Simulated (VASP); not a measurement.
Workfunction calculation of GaN (part 3 of 3)

The same run, continued: GaN (slab, 20 atoms in the cell); Kohn-Sham DFT of a periodic cell, PBEsol, VASP PAW PBE potentials, recommended, no spin polarisation (VASP 6.6.1); cutoff 520 eV, 8×6×1 k-mesh, Gaussian smearing of 0.05 eV. The structure derives from an entry of the Crystallography Open Database.

Geometry of the input (Å; fractional positions):
```
3.1800  0.0000  0.0000
0.0000  5.1660  0.0000
0.0000  0.0000  16.9338
Ga 0.0000  0.0000  0.1476
Ga 0.5000  0.5000  0.2018
Ga 0.5000  0.0000  0.3103
Ga 1.0000  0.5000  0.3645
Ga 0.0000  0.0000  0.4729
Ga 0.5000  0.5000  0.5271
Ga 0.5000  0.0000  0.6355
Ga 1.0000  0.5000  0.6897
Ga 1.0000  0.0000  0.7982
Ga 0.5000  0.5000  0.8524
N  0.0000  0.3750  0.1476
N  0.5000  0.8750  0.2018
N  0.5000  0.3750  0.3103
N  1.0000  0.8750  0.3645
N  0.0000  0.3750  0.4729
N  0.5000  0.8750  0.5271
N  0.5000  0.3750  0.6355
N  1.0000  0.8750  0.6897
N  1.0000  0.3750  0.7982
N  0.5000  0.8750  0.8524
```

### Parts of OUTCAR, continued
```
 k-point     5 :       0.5000    0.0000    0.0000
  band No.  band energies     occupation
      1     -12.1304      2.00000
      2     -12.1304      2.00000
      3     -11.9812      2.00000
      4     -11.9812      2.00000
      5     -11.7770      2.00000
      6     -11.7770      2.00000
      7     -11.6662      2.00000
      8     -11.6662      2.00000
      9     -10.9936      2.00000
     10     -10.9936      2.00000
     11     -10.6002      2.00000
     12     -10.6002      2.00000
     13     -10.5591      2.00000
     14     -10.5591      2.00000
     15     -10.4424      2.00000
     16     -10.4424      2.00000
     17     -10.3237      2.00000
     18     -10.3237      2.00000
     19     -10.2261      2.00000
     20     -10.2261      2.00000
     21     -10.1989      2.00000
     22     -10.1989      2.00000
     23     -10.1422      2.00000
     24     -10.1422      2.00000
     25     -10.0810      2.00000
     26     -10.0810      2.00000
     27     -10.0740      2.00000
     28     -10.0740      2.00000
     29     -10.0426      2.00000
     30     -10.0426      2.00000
     31      -9.9969      2.00000
     32      -9.9969      2.00000
     33      -9.9873      2.00000
     34      -9.9873      2.00000
     35      -9.9547      2.00000
     36      -9.9547      2.00000
     37      -9.9282      2.00000
     38      -9.9282      2.00000
     39      -9.8920      2.00000
     40      -9.8920      2.00000
     41      -9.8237      2.00000
     42      -9.8237      2.00000
     43      -9.7412      2.00000
     44      -9.7412      2.00000
     45      -9.5475      2.00000
     46      -9.5475      2.00000
     47      -9.4127      2.00000
     48      -9.4127      2.00000
     49      -9.3193      2.00000
     50      -9.3193      2.00000
     51      -8.9106      2.00000
     52      -8.9106      2.00000
     53      -8.7717      2.00000
     54      -8.7717      2.00000
     55      -8.1591      2.00000
     56      -8.1591      2.00000
     57      -7.9546      2.00000
     58      -7.9546      2.00000
     59      -7.6397      2.00000
     60      -7.6397      2.00000
     61      -3.1643      2.00000
     62      -3.1643      2.00000
     63      -2.7766      2.00000
     64      -2.7766      2.00000
     65      -2.4429      2.00000
     66      -2.4429      2.00000
     67      -1.9643      2.00000
     68      -1.9643      2.00000
     69      -1.4061      2.00000
     70      -1.4061      2.00000
     71      -1.1527      2.00000
     72      -1.1527      2.00000
     73      -0.9494      2.00000
     74      -0.9494      2.00000
     75      -0.7283      2.00000
     76      -0.7283      2.00000
     77      -0.0519      2.00000
     78      -0.0519      2.00000
     79       0.6542      2.00000
     80       0.6542      2.00000
     81       0.9323      2.00000
     82       0.9323      2.00000
     83       1.1121      2.00000
     84       1.1121      2.00000
     85       1.4350      2.00000
     86       1.4350      2.00000
     87       2.0119      2.00000
     88       2.0119      2.00000
     89       3.1491      2.00000
     90       3.1491      2.00000
     91       5.6420      0.00000
     92       5.6420      0.00000
     93       8.3984      0.00000
     94       8.3984      0.00000
     95       8.8667      0.00000
     96       8.8667      0.00000
     97       9.1164      0.00000
     98       9.1164      0.00000
     99       9.2192      0.00000
    100       9.2192      0.00000
    101       9.4419      0.00000
    102       9.4419      0.00000

 [... the levels of 14 k-points are left out ...]

 k-point    20 :       0.5000    0.5000    0.0000
  band No.  band energies     occupation
      1     -12.0716      2.00000
      2     -12.0716      2.00000
      3     -11.8639      2.00000
      4     -11.8639      2.00000
      5     -11.7849      2.00000
      6     -11.7849      2.00000
      7     -11.6225      2.00000
      8     -11.6225      2.00000
      9     -10.9376      2.00000
     10     -10.9376      2.00000
     11     -10.5972      2.00000
     12     -10.5972      2.00000
     13     -10.5751      2.00000
     14     -10.5751      2.00000
     15     -10.4473      2.00000
     16     -10.4473      2.00000
     17     -10.3073      2.00000
     18     -10.3073      2.00000
     19     -10.2373      2.00000
     20     -10.2373      2.00000
     21     -10.2084      2.00000
     22     -10.2084      2.00000
     23     -10.1645      2.00000
     24     -10.1645      2.00000
     25     -10.1307      2.00000
     26     -10.1307      2.00000
     27     -10.0637      2.00000
     28     -10.0637      2.00000
     29     -10.0462      2.00000
     30     -10.0462      2.00000
     31     -10.0210      2.00000
     32     -10.0210      2.00000
     33      -9.9914      2.00000
     34      -9.9914      2.00000
     35      -9.9630      2.00000
     36      -9.9630      2.00000
     37      -9.9358      2.00000
     38      -9.9358      2.00000
     39      -9.9038      2.00000
     40      -9.9038      2.00000
     41      -9.8259      2.00000
     42      -9.8259      2.00000
     43      -9.6964      2.00000
     44      -9.6964      2.00000
     45      -9.5491      2.00000
     46      -9.5491      2.00000
     47      -9.4195      2.00000
     48      -9.4195      2.00000
     49      -9.3197      2.00000
     50      -9.3197      2.00000
     51      -8.6380      2.00000
     52      -8.6380      2.00000
     53      -8.5998      2.00000
     54      -8.5998      2.00000
     55      -8.5334      2.00000
     56      -8.5334      2.00000
     57      -8.3351      2.00000
     58      -8.3351      2.00000
     59      -7.5997      2.00000
     60      -7.5997      2.00000
     61      -3.4304      2.00000
     62      -3.4304      2.00000
     63      -3.4121      2.00000
     64      -3.4121      2.00000
     65      -3.0549      2.00000
     66      -3.0549      2.00000
     67      -3.0149      2.00000
     68      -3.0149      2.00000
     69      -2.4065      2.00000
     70      -2.4065      2.00000
     71      -0.1249      2.00000
     72      -0.1249      2.00000
     73       0.1471      2.00000
     74       0.1471      2.00000
     75       0.5955      2.00000
     76       0.5955      2.00000
     77       1.0193      2.00000
     78       1.0193      2.00000
     79       1.2626      2.00000
     80       1.2626      2.00000
     81       1.4207      2.00000
     82       1.4207      2.00000
     83       1.4703      2.00000
     84       1.4703      2.00000
     85       1.5949      2.00000
     86       1.5949      2.00000
     87       1.8240      2.00000
     88       1.8240      2.00000
     89       3.3782      2.00000
     90       3.3782      2.00000
     91       5.6131      0.00000
     92       5.6131      0.00000
     93       7.7262      0.00000
     94       7.7262      0.00000
     95       7.9577      0.00000
     96       7.9577      0.00000
     97       8.5705      0.00000
     98       8.5705      0.00000
     99       8.7407      0.00000
    100       8.7407      0.00000
    101       9.0698      0.00000
    102       9.0698      0.00000
 [bands above 102 left out]

------------------------ aborting loop because EDIFF is reached ----------------------------------------

  FORCE on cell =-STRESS in cart. coord.  units (eV):
  Direction    XX          YY          ZZ          XY          YZ          ZX
  --------------------------------------------------------------------------------------
  -------------------------------------------------------------------------------------
  Total       -1.2095642     -5.2166748     -1.9760324      0.0000000      0.0000000      0.0000000
  in kB       -6.9663096    -30.0446834    -11.3806727      0.0000000      0.0000000      0.0000000
  external PRESSURE =     -16.1305552 kB  Pullay stress =       0.0000000 kB

 VOLUME and BASIS-vectors are now :
 -----------------------------------------------------------------------------
  energy-cutoff  :      520.00
  volume of cell :      278.19
      direct lattice vectors                 reciprocal lattice vectors
     3.180000000  0.000000000  0.000000000     0.314465409  0.000000000  0.000000000
     0.000000000  5.166000000  0.000000000     0.000000000  0.193573364  0.000000000
     0.000000000  0.000000000 16.933830062     0.000000000  0.000000000  0.059053386

 POSITION                                       TOTAL-FORCE (eV/Angst)
 -----------------------------------------------------------------------------------
      0.00000      0.00000      2.50000         0.000000      1.969502      1.508322
      1.59000      2.58300      3.41799         0.000000     -1.308118     -1.490061
      1.59000      0.00000      5.25396         0.000000      0.378588      0.234937
      3.18000      2.58300      6.17195         0.000000     -0.337697     -0.151909
      0.00000      0.00000      8.00792         0.000000     -0.088852      0.077959
      1.59000      2.58300      8.92591         0.000000     -0.088852     -0.077959
      1.59000      0.00000     10.76188         0.000000     -0.337697      0.151909
      3.18000      2.58300     11.67987         0.000000      0.378588     -0.234937
      0.00000      0.00000     13.51584         0.000000     -1.308118      1.490061
      1.59000      2.58300     14.43383         0.000000      1.969502     -1.508322
      0.00000      1.93725      2.50000         0.000000     -0.628495      0.386666
      1.59000      4.52025      3.41799         0.000000     -0.381858     -1.067345
      1.59000      1.93725      5.25396         0.000000      0.164528      0.583742
      3.18000      4.52025      6.17195         0.000000      0.103041     -0.226349
      0.00000      1.93725      8.00792         0.000000      0.129361      0.150356
      1.59000      4.52025      8.92591         0.000000      0.129361     -0.150356
      1.59000      1.93725     10.76188         0.000000      0.103041      0.226349
      3.18000      4.52025     11.67987         0.000000      0.164528     -0.583742
      0.00000      1.93725     13.51584         0.000000     -0.381858      1.067345
      1.59000      4.52025     14.43383         0.000000     -0.628495     -0.386666
 -----------------------------------------------------------------------------------
    total drift:                                0.000001     -0.000987     -0.000001

  FREE ENERGIE OF THE ION-ELECTRON SYSTEM (eV)
  ---------------------------------------------------
  free  energy   TOTEN  =      -126.7061322762 eV

  energy  without entropy=     -126.7061322762  energy(sigma->0) =     -126.70613228
```

### CONTCAR
```
GaN
   1.00000000000000
     3.1800000000000002    0.0000000000000000    0.0000000000000000
     0.0000000000000000    5.1660000000000004    0.0000000000000000
     0.0000000000000000    0.0000000000000000   16.9338300623999984
  Ga              N
    10    10
Direct
     0.0000000000000000    0.0000000000000000    0.1476334644999966
     0.4999999998999982    0.5000000000000000    0.2018437007000031
     0.5000000000000000    0.0000000000000000    0.3102641731000020
     0.9999999998999982    0.5000000000000000    0.3644744094999979
     0.0000000000000000    0.0000000000000000    0.4728948818999967
     0.4999999998999982    0.5000000000000000    0.5271051181000033
     0.5000000000000000    0.0000000000000000    0.6355255905000021
     0.9999999998999982    0.5000000000000000    0.6897358268999980
     0.0000000000000000    0.0000000000000000    0.7981562992999969
     0.4999999998999982    0.5000000000000000    0.8523665355000034
     0.0000000000000000    0.3750000000000000    0.1476334644999966
     0.4999999998999982    0.8750000000000000    0.2018437007000031
     0.5000000000000000    0.3750000000000000    0.3102641731000020
     0.9999999998999982    0.8750000000000000    0.3644744094999979
     0.0000000000000000    0.3750000000000000    0.4728948818999967
     0.4999999998999982    0.8750000000000000    0.5271051181000033
     0.5000000000000000    0.3750000000000000    0.6355255905000021
     0.9999999998999982    0.8750000000000000    0.6897358268999980
     0.0000000000000000    0.3750000000000000    0.7981562992999969
     0.4999999998999982    0.8750000000000000    0.8523665355000034

  0.00000000E+00  0.00000000E+00  0.00000000E+00
  0.00000000E+00  0.00000000E+00  0.00000000E+00
  0.00000000E+00  0.00000000E+00  0.00000000E+00
  0.00000000E+00  0.00000000E+00  0.00000000E+00
  0.00000000E+00  0.00000000E+00  0.00000000E+00
  0.00000000E+00  0.00000000E+00  0.00000000E+00
  0.00000000E+00  0.00000000E+00  0.00000000E+00
  0.00000000E+00  0.00000000E+00  0.00000000E+00
  0.00000000E+00  0.00000000E+00  0.00000000E+00
  0.00000000E+00  0.00000000E+00  0.00000000E+00
  0.00000000E+00  0.00000000E+00  0.00000000E+00
  0.00000000E+00  0.00000000E+00  0.00000000E+00
  0.00000000E+00  0.00000000E+00  0.00000000E+00
  0.00000000E+00  0.00000000E+00  0.00000000E+00
  0.00000000E+00  0.00000000E+00  0.00000000E+00
  0.00000000E+00  0.00000000E+00  0.00000000E+00
  0.00000000E+00  0.00000000E+00  0.00000000E+00
  0.00000000E+00  0.00000000E+00  0.00000000E+00
  0.00000000E+00  0.00000000E+00  0.00000000E+00
  0.00000000E+00  0.00000000E+00  0.00000000E+00
```

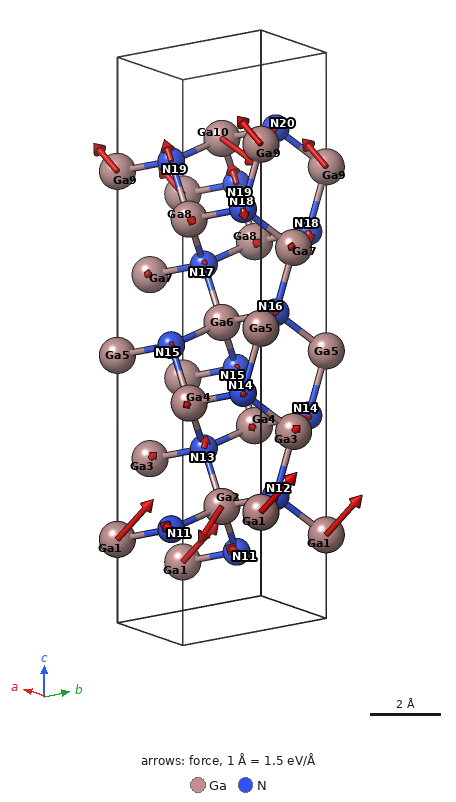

Fig. 1: Forces on the atoms as red arrows (ball-and-stick view of the cell of the calculation, seen at an oblique angle; atoms are numbered from 1 in the order of the input); the smallest are left out. The largest act on Ga1, Ga10 (2.48 eV/Å); Ga2, Ga9 (1.98 eV/Å); N12, N19 (1.13 eV/Å). The geometry is not a stationary point of this energy.

### Key numbers

```tsv
quantity	value
outcome	converged
electrons treated	180
free energy	−126.7061 eV
gap on the k-point mesh	0.56 eV
largest force (length of the vector)	2.481 eV/Å
wall time	2.9 min (CPU time 23 min)
peak memory	0.61 GiB
```

Hardware used: 8 MPI ranks of Intel Xeon Platinum 8559C (Emerald Rapids). The host was shared with other jobs.

Follow-up:

There is a warning in the output of the VASP run above:

```
The minimum charge density times volume of the cell along the axis
of the dipole correction is larger 1E-1, which could mean that your
workfunction is not accurate as there is no field free region in
your cell. Please consider either increasing the size of your cell
along the dipole correction (vacuum dimension) or perhaps
increasing the precision of your calculation.
```

The vacuum is too thin. The density hasn't died away where the dipole correction puts its step in the potential, so the correction isn't reliable.

The run was repeated with 8 Å more vacuum around the slab, and nothing else changed.

The warning no longer appears.

|  | first run | second run |
| --- | --- | --- |
| gap on the k mesh (eV) | 0.56 | 0.61 |
| energy per atom, σ → 0 (eV) | -6.3353 | -6.3322 |
| largest force on an atom (eV/Å) | 2.481 | 2.520 |

With the change the energy per atom rises by 0.0031 eV and the largest force rises by 0.039 eV/Å. As far as this setting goes, the second run's values are the better ones. The other settings are as before, and weren't tested. A separate warning, that VASP found no points to average the vacuum level over, does appear in the second run's output, so the level should be checked against the potential.

Both runs used VASP 6.6.1, the later one in a build with local bug fixes that don't change this comparison. The second took 63 min on one core of an Intel Xeon Platinum 8375C, on a shared host.

The run was launched with:

```sh
cat potpaw_PBE.64/Ga_d/POTCAR potpaw_PBE.64/N/POTCAR > POTCAR
mpirun -np 8 vasp_std > vasp.out
```
